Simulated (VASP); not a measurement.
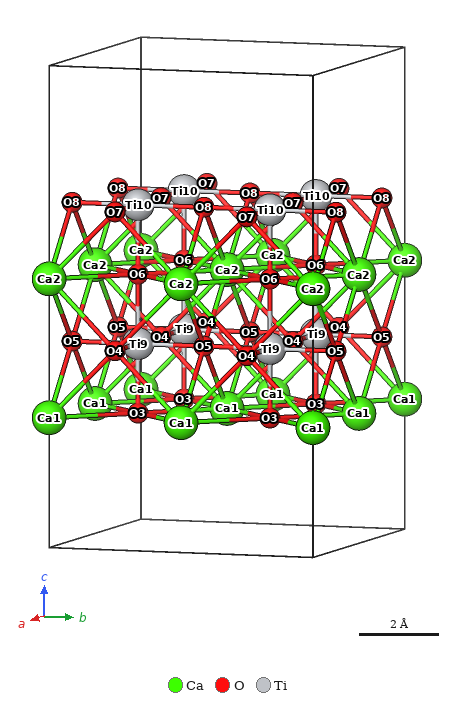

Fig. 1: The starting structure (ball-and-stick view of the 2 × 2 repeat of the cell, with the vacuum cut short, seen slightly off an axis; atoms are numbered from 1 in the order of the input).

**Run report: CaTiO3, geometry relaxation (part 1 of 7)**

The run: geometry relaxation of CaTiO3 (slab, 10 atoms in the cell). Method and program: Kohn-Sham DFT of a periodic cell, PBEsol, VASP PAW PBE potentials, recommended, no spin polarisation (VASP 6.6.1).

### INCAR
```
PREC = Accurate ; ENCUT = 230
EDIFF = 1E-6 ; ISMEAR = 0
SIGMA = 0.03 ; LREAL = False
LASPH = True ; NELM = 120
ALGO = Fast ; ISIF = 2
LWAVE = False ; LCHARG = False
LDIPOL = True ; IDIPOL = 3
DIPOL = 0.5 0.5 0.509 ; GGA = PS
IBRION = 2 ; NSW = 90
EDIFFG = -0.01 ; KPAR = 4
```

### KPOINTS
```
regular mesh
0
Gamma
  7 7 1
```

### POSCAR
```
CaTiO3
1.0
    3.5528800000      0.0000000000      0.0000000000
    0.0000000000      3.5528800000      0.0000000000
    0.0000000000      0.0000000000     19.3293200000
Ca O Ti
2 6 2
Direct
    0.0000000000      0.0000000000      0.3621441400
    0.0000000000      0.0000000000      0.5459519500
    0.5000000000      0.5000000000      0.3621441400
    0.0000000000      0.5000000000      0.4540480500
    0.5000000000      0.0000000000      0.4540480500
    0.5000000000      0.5000000000      0.5459519500
    0.0000000000      0.5000000000      0.6378558600
    0.5000000000      0.0000000000      0.6378558600
    0.5000000000      0.5000000000      0.4540480500
    0.5000000000      0.5000000000      0.6378558600
```

Launch command:
```bash
cat potpaw_PBE.64/Ca_sv/POTCAR potpaw_PBE.64/O/POTCAR potpaw_PBE.64/Ti_sv/POTCAR > POTCAR
mpirun -np 4 vasp_std > vasp.out
```

### OSZICAR
```
N       E                     dE             d eps       ncg     rms          rms(c)
DAV:   1     0.704280506768E+03    0.70428E+03   -0.30738E+04  1200   0.967E+02
DAV:   2    -0.193541378600E+01   -0.70622E+03   -0.68690E+03  1200   0.372E+02
DAV:   3    -0.843984482294E+02   -0.82463E+02   -0.82043E+02  1328   0.127E+02
DAV:   4    -0.918712000119E+02   -0.74728E+01   -0.74662E+01  1520   0.328E+01
DAV:   5    -0.925072012891E+02   -0.63600E+00   -0.63592E+00  1328   0.679E+00    0.451E+01
RMM:   6    -0.807859860668E+02    0.11721E+02   -0.41292E+01  1234   0.309E+01    0.170E+01
RMM:   7    -0.805220774980E+02    0.26391E+00   -0.13497E+01  1371   0.121E+01    0.922E+00
RMM:   8    -0.800398388748E+02    0.48224E+00   -0.40434E+00  1273   0.101E+01    0.361E+00
RMM:   9    -0.799166983635E+02    0.12314E+00   -0.11432E+00  1373   0.583E+00    0.959E-01
RMM:  10    -0.799442251647E+02   -0.27527E-01   -0.55008E-01  1567   0.238E+00    0.884E-01
RMM:  11    -0.799345681526E+02    0.96570E-02   -0.14728E-01  1544   0.142E+00    0.448E-01
RMM:  12    -0.799285422754E+02    0.60259E-02   -0.85836E-02  1515   0.114E+00    0.276E-01
RMM:  13    -0.799335754551E+02   -0.50332E-02   -0.40425E-02  1564   0.816E-01    0.138E-01
RMM:  14    -0.799358648556E+02   -0.22894E-02   -0.29053E-02  1636   0.599E-01    0.953E-02
RMM:  15    -0.799378459183E+02   -0.19811E-02   -0.18548E-02  1656   0.494E-01    0.559E-02
RMM:  16    -0.799396065249E+02   -0.17606E-02   -0.13723E-02  1669   0.406E-01    0.507E-02
RMM:  17    -0.799401826207E+02   -0.57610E-03   -0.98469E-03  1636   0.377E-01    0.636E-02
RMM:  18    -0.799415627948E+02   -0.13802E-02   -0.80998E-03  1610   0.329E-01    0.332E-02
RMM:  19    -0.799428400912E+02   -0.12773E-02   -0.62976E-03  1643   0.284E-01    0.287E-02
RMM:  20    -0.799434278931E+02   -0.58780E-03   -0.52656E-03  1622   0.253E-01    0.189E-02
RMM:  21    -0.799439013259E+02   -0.47343E-03   -0.43995E-03  1600   0.231E-01    0.208E-02
RMM:  22    -0.799442509223E+02   -0.34960E-03   -0.38796E-03  1561   0.217E-01    0.524E-03
RMM:  23    -0.799445385249E+02   -0.28760E-03   -0.34393E-03  1531   0.199E-01    0.480E-03
RMM:  24    -0.799447932866E+02   -0.25476E-03   -0.30398E-03  1380   0.186E-01    0.389E-03
RMM:  25    -0.799450243922E+02   -0.23111E-03   -0.28052E-03  1322   0.174E-01    0.725E-03
RMM:  26    -0.799452239394E+02   -0.19955E-03   -0.24909E-03  1278   0.165E-01    0.116E-02
RMM:  27    -0.799454108105E+02   -0.18687E-03   -0.23480E-03  1261   0.156E-01    0.137E-02
RMM:  28    -0.799455695496E+02   -0.15874E-03   -0.20878E-03  1223   0.148E-01    0.165E-02
RMM:  29    -0.799457217693E+02   -0.15222E-03   -0.19930E-03  1199   0.141E-01    0.200E-02
RMM:  30    -0.799458606793E+02   -0.13891E-03   -0.17758E-03  1181   0.136E-01    0.205E-02
RMM:  31    -0.799459908178E+02   -0.13014E-03   -0.17077E-03  1125   0.129E-01    0.231E-02
RMM:  32    -0.799461002456E+02   -0.10943E-03   -0.15252E-03  1104   0.123E-01    0.256E-02
RMM:  33    -0.799462093968E+02   -0.10915E-03   -0.14753E-03  1046   0.118E-01    0.285E-02
RMM:  34    -0.799463067638E+02   -0.97367E-04   -0.13193E-03  1039   0.113E-01    0.305E-02
RMM:  35    -0.799464040246E+02   -0.97261E-04   -0.12754E-03   999   0.109E-01    0.331E-02
RMM:  36    -0.799464901076E+02   -0.86083E-04   -0.11481E-03   989   0.104E-01    0.351E-02
RMM:  37    -0.799465734265E+02   -0.83319E-04   -0.11089E-03   965   0.100E-01    0.374E-02
RMM:  38    -0.799466464149E+02   -0.72988E-04   -0.10020E-03   954   0.963E-02    0.395E-02
RMM:  39    -0.799467178149E+02   -0.71400E-04   -0.96738E-04   929   0.927E-02    0.416E-02
RMM:  40    -0.799467806692E+02   -0.62854E-04   -0.87758E-04   931   0.893E-02    0.435E-02
RMM:  41    -0.799468417878E+02   -0.61119E-04   -0.84646E-04   891   0.859E-02    0.455E-02
RMM:  42    -0.799468961047E+02   -0.54317E-04   -0.76975E-04   899   0.827E-02    0.473E-02
RMM:  43    -0.799469490588E+02   -0.52954E-04   -0.74221E-04   883   0.798E-02    0.491E-02
RMM:  44    -0.799469965784E+02   -0.47520E-04   -0.67712E-04   878   0.768E-02    0.506E-02
RMM:  45    -0.799470426381E+02   -0.46060E-04   -0.65233E-04   852   0.741E-02    0.522E-02
RMM:  46    -0.799470841989E+02   -0.41561E-04   -0.59679E-04   861   0.715E-02    0.536E-02
RMM:  47    -0.799471244013E+02   -0.40202E-04   -0.57454E-04   825   0.689E-02    0.551E-02
RMM:  48    -0.799471608242E+02   -0.36423E-04   -0.52689E-04   828   0.665E-02    0.565E-02
RMM:  49    -0.799471958934E+02   -0.35069E-04   -0.50712E-04   806   0.643E-02    0.579E-02
RMM:  50    -0.799472275736E+02   -0.31680E-04   -0.46622E-04   829   0.621E-02    0.592E-02
RMM:  51    -0.799472582507E+02   -0.30677E-04   -0.44818E-04   783   0.599E-02    0.605E-02
RMM:  52    -0.799472862623E+02   -0.28012E-04   -0.41313E-04   782   0.578E-02    0.618E-02
RMM:  53    -0.799473129295E+02   -0.26667E-04   -0.39659E-04   780   0.560E-02    0.632E-02
RMM:  54    -0.799473370810E+02   -0.24152E-04   -0.36646E-04   799   0.542E-02    0.645E-02
RMM:  55    -0.799473601744E+02   -0.23093E-04   -0.35122E-04   743   0.524E-02    0.655E-02
RMM:  56    -0.799473810733E+02   -0.20899E-04   -0.32570E-04   906   0.514E-02    0.673E-02
RMM:  57    -0.799474013586E+02   -0.20285E-04   -0.31215E-04   754   0.491E-02    0.685E-02
RMM:  58    -0.799474199143E+02   -0.18556E-04   -0.28987E-04   749   0.474E-02    0.696E-02
RMM:  59    -0.799474378549E+02   -0.17941E-04   -0.27728E-04   705   0.457E-02    0.705E-02
RMM:  60    -0.799474542217E+02   -0.16367E-04   -0.25776E-04   716   0.442E-02    0.714E-02
RMM:  61    -0.799474694766E+02   -0.15255E-04   -0.24639E-04   697   0.427E-02    0.724E-02
RMM:  62    -0.799474831171E+02   -0.13640E-04   -0.22942E-04   720   0.414E-02    0.733E-02
RMM:  63    -0.799474961854E+02   -0.13068E-04   -0.21895E-04   682   0.400E-02    0.741E-02
RMM:  64    -0.799475082785E+02   -0.12093E-04   -0.20426E-04   697   0.388E-02    0.750E-02
RMM:  65    -0.799475201332E+02   -0.11855E-04   -0.19483E-04   699   0.375E-02    0.757E-02
RMM:  66    -0.799475303609E+02   -0.10228E-04   -0.18204E-04   776   0.366E-02    0.767E-02
RMM:  67    -0.799475402378E+02   -0.98769E-05   -0.17328E-04   669   0.352E-02    0.773E-02
RMM:  68    -0.799475491858E+02   -0.89480E-05   -0.16225E-04   688   0.342E-02    0.780E-02
RMM:  69    -0.799475577363E+02   -0.85506E-05   -0.15414E-04   658   0.331E-02    0.786E-02
RMM:  70    -0.799475648251E+02   -0.70888E-05   -0.14462E-04   697   0.321E-02    0.793E-02
RMM:  71    -0.799475733817E+02   -0.85566E-05   -0.13809E-04   914   0.327E-02    0.806E-02
RMM:  72    -0.799475804930E+02   -0.71113E-05   -0.12901E-04   719   0.303E-02    0.809E-02
RMM:  73    -0.799475874890E+02   -0.69959E-05   -0.12249E-04   756   0.294E-02    0.811E-02
RMM:  74    -0.799475954820E+02   -0.79930E-05   -0.11494E-04   812   0.287E-02    0.808E-02
RMM:  75    -0.799476008235E+02   -0.53415E-05   -0.10887E-04   678   0.275E-02    0.812E-02
RMM:  76    -0.799476139836E+02   -0.13160E-04   -0.10316E-04   920   0.298E-02    0.782E-02
RMM:  77    -0.799476186568E+02   -0.46732E-05   -0.96527E-05   768   0.262E-02    0.785E-02
RMM:  78    -0.799476236073E+02   -0.49505E-05   -0.91280E-05   881   0.259E-02    0.784E-02
RMM:  79    -0.799476273316E+02   -0.37242E-05   -0.85799E-05   664   0.243E-02    0.790E-02
RMM:  80    -0.799476313213E+02   -0.39898E-05   -0.80789E-05   652   0.236E-02    0.794E-02
RMM:  81    -0.799476365783E+02   -0.52569E-05   -0.77987E-05   902   0.258E-02    0.810E-02
RMM:  82    -0.799476415905E+02   -0.50122E-05   -0.72392E-05   680   0.224E-02    0.814E-02
RMM:  83    -0.799476472244E+02   -0.56339E-05   -0.69071E-05   829   0.225E-02    0.823E-02
RMM:  84    -0.799476513931E+02   -0.41687E-05   -0.64554E-05   622   0.210E-02    0.826E-02
RMM:  85    -0.799476549187E+02   -0.35256E-05   -0.61425E-05   672   0.207E-02    0.833E-02
RMM:  86    -0.799476629362E+02   -0.80175E-05   -0.58681E-05   871   0.215E-02    0.846E-02
RMM:  87    -0.799476667881E+02   -0.38520E-05   -0.55730E-05   786   0.200E-02    0.858E-02
RMM:  88    -0.799476687331E+02   -0.19450E-05   -0.51705E-05   651   0.189E-02    0.862E-02
RMM:  89    -0.799476705953E+02   -0.18622E-05   -0.49234E-05   619   0.184E-02    0.866E-02
RMM:  90    -0.799476714744E+02   -0.87916E-06   -0.46066E-05   661   0.180E-02    0.874E-02
RMM:  91    -0.799476867078E+02   -0.15233E-04   -0.44896E-05   843   0.187E-02    0.875E-02
RMM:  92    -0.799476887955E+02   -0.20877E-05   -0.40742E-05   638   0.170E-02    0.878E-02
RMM:  93    -0.799476901627E+02   -0.13672E-05   -0.39380E-05   604   0.165E-02    0.882E-02
RMM:  94    -0.799476908615E+02   -0.69881E-06   -0.36412E-05   590   0.160E-02    0.886E-02
RMM:  95    -0.799476867643E+02    0.40973E-05   -0.36442E-05   854   0.169E-02    0.912E-02
RMM:  96    -0.799476988569E+02   -0.12093E-04   -0.34299E-05   838   0.165E-02    0.920E-02
RMM:  97    -0.799477027168E+02   -0.38599E-05   -0.31226E-05   643   0.146E-02    0.919E-02
RMM:  98    -0.799477049508E+02   -0.22340E-05   -0.29534E-05   617   0.141E-02    0.920E-02
RMM:  99    -0.799477066542E+02   -0.17034E-05   -0.28548E-05   702   0.146E-02    0.933E-02
RMM: 100    -0.799477078636E+02   -0.12094E-05   -0.26194E-05   634   0.136E-02    0.934E-02
RMM: 101    -0.799477163968E+02   -0.85331E-05   -0.25350E-05   749   0.140E-02    0.937E-02
RMM: 102    -0.799477232244E+02   -0.68276E-05   -0.23292E-05   776   0.141E-02    0.919E-02
RMM: 103    -0.799477386693E+02   -0.15445E-04   -0.24261E-05   858   0.147E-02    0.883E-02
RMM: 104    -0.799477499165E+02   -0.11247E-04   -0.21389E-05   779   0.136E-02    0.853E-02
RMM: 105    -0.799477541595E+02   -0.42430E-05   -0.20255E-05   718   0.122E-02    0.842E-02
RMM: 106    -0.799477618443E+02   -0.76848E-05   -0.18150E-05   742   0.120E-02    0.846E-02
RMM: 107    -0.799477620514E+02   -0.20707E-06   -0.17699E-05   656   0.113E-02    0.858E-02
RMM: 108    -0.799477629785E+02   -0.92714E-06   -0.15905E-05   553   0.104E-02    0.862E-02
RMM: 109    -0.799477718844E+02   -0.89059E-05   -0.15458E-05   689   0.108E-02    0.842E-02
RMM: 110    -0.799477795228E+02   -0.76384E-05   -0.14372E-05   738   0.111E-02    0.816E-02
RMM: 111    -0.799478123713E+02   -0.32849E-04   -0.28592E-05  1166   0.207E-02    0.667E-02
RMM: 112    -0.799478163498E+02   -0.39784E-05   -0.13003E-05   699   0.106E-02    0.663E-02
RMM: 113    -0.799478180692E+02   -0.17194E-05   -0.12429E-05   616   0.913E-03    0.669E-02
RMM: 114    -0.799478200121E+02   -0.19429E-05   -0.11357E-05   733   0.107E-02    0.690E-02
RMM: 115    -0.799478293892E+02   -0.93771E-05   -0.11274E-05   630   0.931E-03    0.666E-02
RMM: 116    -0.799478388223E+02   -0.94332E-05   -0.10382E-05   715   0.113E-02    0.605E-02
RMM: 117    -0.799478446346E+02   -0.58123E-05   -0.12179E-05   837   0.112E-02    0.556E-02
RMM: 118    -0.799478482831E+02   -0.36485E-05   -0.90358E-06   649   0.900E-03    0.530E-02
RMM: 119    -0.799478519185E+02   -0.36355E-05   -0.84432E-06   620   0.774E-03    0.516E-02
RMM: 120    -0.799478574800E+02   -0.55615E-05   -0.77555E-06   629   0.836E-03
   1 F= -.79947857E+02 E0= -.79947857E+02  d E =-.799479E+02
       N       E                     dE             d eps       ncg     rms          rms(c)
DAV:   1    -0.775600217011E+02    0.23878E+01   -0.62988E+02  1088   0.146E+02    0.928E+00
RMM:   2    -0.810781341558E+02   -0.35181E+01   -0.48722E+01  1165   0.292E+01    0.505E+00
RMM:   3    -0.811878323999E+02   -0.10970E+00   -0.58209E+00  1331   0.109E+01    0.397E+00
RMM:   4    -0.811534840661E+02    0.34348E-01   -0.36035E+00  1362   0.576E+00    0.265E+00
RMM:   5    -0.810838733581E+02    0.69611E-01   -0.41181E-01  1471   0.267E+00    0.152E+00
RMM:   6    -0.810635868976E+02    0.20286E-01   -0.80400E-01  1487   0.229E+00    0.795E-01
RMM:   7    -0.810500418995E+02    0.13545E-01   -0.96306E-02  1541   0.109E+00    0.247E-01
RMM:   8    -0.810546789561E+02   -0.46371E-02   -0.64172E-02  1599   0.740E-01    0.242E-01
RMM:   9    -0.810554677715E+02   -0.78882E-03   -0.16409E-02  1638   0.472E-01    0.139E-01
RMM:  10    -0.810561116000E+02   -0.64383E-03   -0.15125E-02  1611   0.405E-01    0.539E-02
RMM:  11    -0.810567543664E+02   -0.64277E-03   -0.63632E-03  1595   0.306E-01    0.266E-02
RMM:  12    -0.810572414652E+02   -0.48710E-03   -0.45978E-03  1645   0.242E-01    0.127E-02
RMM:  13    -0.810577428640E+02   -0.50140E-03   -0.28981E-03  1608   0.206E-01    0.112E-02
RMM:  14    -0.810581087981E+02   -0.36593E-03   -0.23543E-03  1581   0.176E-01    0.606E-03
RMM:  15    -0.810585062370E+02   -0.39744E-03   -0.16102E-03  1537   0.155E-01    0.699E-03
RMM:  16    -0.810586541623E+02   -0.14793E-03   -0.13634E-03  1514   0.135E-01    0.818E-03
RMM:  17    -0.810587387078E+02   -0.84545E-04   -0.94085E-04  1447   0.120E-01    0.528E-03
RMM:  18    -0.810588141652E+02   -0.75457E-04   -0.86753E-04  1400   0.108E-01    0.524E-03
RMM:  19    -0.810588653086E+02   -0.51143E-04   -0.62571E-04  1344   0.978E-02    0.557E-03
RMM:  20    -0.810589158137E+02   -0.50505E-04   -0.60418E-04  1337   0.896E-02    0.600E-03
RMM:  21    -0.810589423710E+02   -0.26557E-04   -0.44922E-04  1300   0.825E-02    0.801E-03
RMM:  22    -0.810589754857E+02   -0.33115E-04   -0.44505E-04  1234   0.761E-02    0.869E-03
RMM:  23    -0.810589852785E+02   -0.97928E-05   -0.33963E-04  1246   0.715E-02    0.112E-02
RMM:  24    -0.810589696966E+02    0.15582E-04   -0.34877E-04  1218   0.673E-02    0.174E-02
RMM:  25    -0.810589501285E+02    0.19568E-04   -0.26774E-04  1172   0.630E-02    0.238E-02
RMM:  26    -0.810589975863E+02   -0.47458E-04   -0.27314E-04  1104   0.592E-02    0.198E-02
RMM:  27    -0.810590219499E+02   -0.24364E-04   -0.21675E-04  1083   0.547E-02    0.187E-02
RMM:  28    -0.810590411323E+02   -0.19182E-04   -0.22142E-04   997   0.515E-02    0.184E-02
RMM:  29    -0.810590606683E+02   -0.19536E-04   -0.17810E-04  1055   0.491E-02    0.174E-02
RMM:  30    -0.810591515694E+02   -0.90901E-04   -0.18251E-04  1162   0.521E-02    0.534E-03
RMM:  31    -0.810591658852E+02   -0.14316E-04   -0.15720E-04  1005   0.446E-02    0.405E-03
RMM:  32    -0.810591781249E+02   -0.12240E-04   -0.14716E-04   977   0.418E-02    0.330E-03
RMM:  33    -0.810591888257E+02   -0.10701E-04   -0.13215E-04   909   0.395E-02    0.274E-03
RMM:  34    -0.810591976618E+02   -0.88362E-05   -0.12449E-04   972   0.393E-02    0.344E-03
RMM:  35    -0.810592070455E+02   -0.93837E-05   -0.11308E-04   900   0.362E-02    0.307E-03
RMM:  36    -0.810592156512E+02   -0.86057E-05   -0.10623E-04   829   0.344E-02    0.259E-03
RMM:  37    -0.810592232831E+02   -0.76319E-05   -0.96744E-05   823   0.330E-02    0.218E-03
RMM:  38    -0.810592306499E+02   -0.73668E-05   -0.91758E-05   762   0.315E-02    0.193E-03
RMM:  39    -0.810592370573E+02   -0.64074E-05   -0.82859E-05   681   0.301E-02    0.200E-03
RMM:  40    -0.810592432892E+02   -0.62320E-05   -0.79746E-05   786   0.292E-02    0.183E-03
RMM:  41    -0.810592487325E+02   -0.54432E-05   -0.71861E-05   694   0.278E-02    0.188E-03
RMM:  42    -0.810592540051E+02   -0.52727E-05   -0.69075E-05   686   0.267E-02    0.194E-03
RMM:  43    -0.810592586899E+02   -0.46847E-05   -0.62388E-05   651   0.256E-02    0.206E-03
RMM:  44    -0.810592631798E+02   -0.44899E-05   -0.60097E-05   714   0.248E-02    0.229E-03
RMM:  45    -0.810592672117E+02   -0.40319E-05   -0.54504E-05   652   0.238E-02    0.250E-03
RMM:  46    -0.810592710968E+02   -0.38851E-05   -0.52523E-05   703   0.230E-02    0.275E-03
RMM:  47    -0.810592746375E+02   -0.35407E-05   -0.47747E-05   635   0.220E-02    0.293E-03
RMM:  48    -0.810592780402E+02   -0.34027E-05   -0.45944E-05   619   0.212E-02    0.313E-03
RMM:  49    -0.810592809658E+02   -0.29256E-05   -0.41800E-05   631   0.205E-02    0.330E-03
RMM:  50    -0.810592838627E+02   -0.28968E-05   -0.40337E-05   629   0.199E-02    0.351E-03
RMM:  51    -0.810592864489E+02   -0.25862E-05   -0.36806E-05   630   0.192E-02    0.368E-03
RMM:  52    -0.810592888965E+02   -0.24476E-05   -0.35533E-05   620   0.186E-02    0.386E-03
RMM:  53    -0.810592911472E+02   -0.22507E-05   -0.32539E-05   616   0.179E-02    0.399E-03
RMM:  54    -0.810592932177E+02   -0.20704E-05   -0.31168E-05   592   0.173E-02    0.416E-03
RMM:  55    -0.810592950144E+02   -0.17967E-05   -0.28744E-05   614   0.167E-02    0.430E-03
RMM:  56    -0.810592965038E+02   -0.14894E-05   -0.27493E-05   602   0.161E-02    0.448E-03
RMM:  57    -0.810592973334E+02   -0.82961E-06   -0.25369E-05   648   0.157E-02    0.481E-03
RMM:  58    -0.810592985240E+02   -0.11906E-05   -0.24421E-05   598   0.151E-02    0.494E-03
RMM:  59    -0.810592996743E+02   -0.11503E-05   -0.22390E-05   587   0.146E-02    0.505E-03
RMM:  60    -0.810593009755E+02   -0.13012E-05   -0.21564E-05   580   0.141E-02    0.518E-03
RMM:  61    -0.810593023465E+02   -0.13710E-05   -0.19943E-05   573   0.137E-02    0.531E-03
RMM:  62    -0.810593024652E+02   -0.11871E-06   -0.19152E-05   675   0.134E-02    0.566E-03
RMM:  63    -0.810593037428E+02   -0.12775E-05   -0.17710E-05   565   0.127E-02    0.570E-03
RMM:  64    -0.810593053278E+02   -0.15850E-05   -0.16783E-05   551   0.123E-02    0.563E-03
RMM:  65    -0.810593063234E+02   -0.99563E-06   -0.15663E-05   560   0.120E-02    0.567E-03
RMM:  66    -0.810593071326E+02   -0.80917E-06   -0.15096E-05   548   0.116E-02    0.574E-03
RMM:  67    -0.810593090992E+02   -0.19666E-05   -0.14037E-05   614   0.115E-02    0.549E-03
RMM:  68    -0.810593098106E+02   -0.71136E-06   -0.13349E-05   539   0.110E-02    0.558E-03
RMM:  69    -0.810593104059E+02   -0.59539E-06   -0.12540E-05   553   0.107E-02    0.565E-03
RMM:  70    -0.810593109616E+02   -0.55562E-06   -0.11774E-05   531   0.104E-02    0.570E-03
RMM:  71    -0.810593115090E+02   -0.54743E-06   -0.11245E-05   553   0.102E-02    0.578E-03
RMM:  72    -0.810593119349E+02   -0.42590E-06   -0.10670E-05   538   0.987E-03    0.587E-03
RMM:  73    -0.810593126987E+02   -0.76382E-06   -0.10032E-05   529   0.961E-03    0.588E-03
RMM:  74    -0.810593133183E+02   -0.61954E-06   -0.96117E-06   530   0.936E-03
   2 F= -.81059313E+02 E0= -.81059313E+02  d E =-.111146E+01
       N       E                     dE             d eps       ncg     rms          rms(c)
DAV:   1    -0.810398352588E+02    0.19477E-01   -0.17805E+01  1112   0.233E+01    0.131E+00
RMM:   2    -0.810721268920E+02   -0.32292E-01   -0.53517E-01  1153   0.333E+00    0.687E-01
RMM:   3    -0.810836062648E+02   -0.11479E-01   -0.97380E-02  1318   0.126E+00    0.257E-01
```

Timing: the PBEsol relaxation behind this (10 atoms in its input) took 7.5 min (wall time) on 4 MPI ranks of Intel Xeon 6975P-C (Granite Rapids). The host was shared, so the time is rough.

Checking the settings:

There is a fault in the input of the VASP run above. ENCUT = 230 eV lies below the default cutoff (ENMAX) of the O potential. An incomplete basis shows most in the stress, where it acts as a false pressure (Pulay stress), and so also in a relaxed cell. The usual choice for stresses is about 1.3 times the largest ENMAX.

So the calculation was run again with this line in the INCAR, all else as before:

```
ENCUT = 520
```

|  | first run | second run |
| --- | --- | --- |
| pressure (GPa) | -41.99 | 10.58 |
| gap on the k mesh (eV) | 0.13 | 0.44 |

With the change the pressure rises by 52.57 GPa and the gap rises by 0.31 eV. As far as this setting goes, the second run's values are the better ones. The other settings and the input cell are as before, and weren't tested.

Both runs used VASP 6.6.1, the later one in a build with local bug fixes that don't change this comparison. The second took 147 min on one core of an Intel Xeon Platinum 8375C, on a shared host.
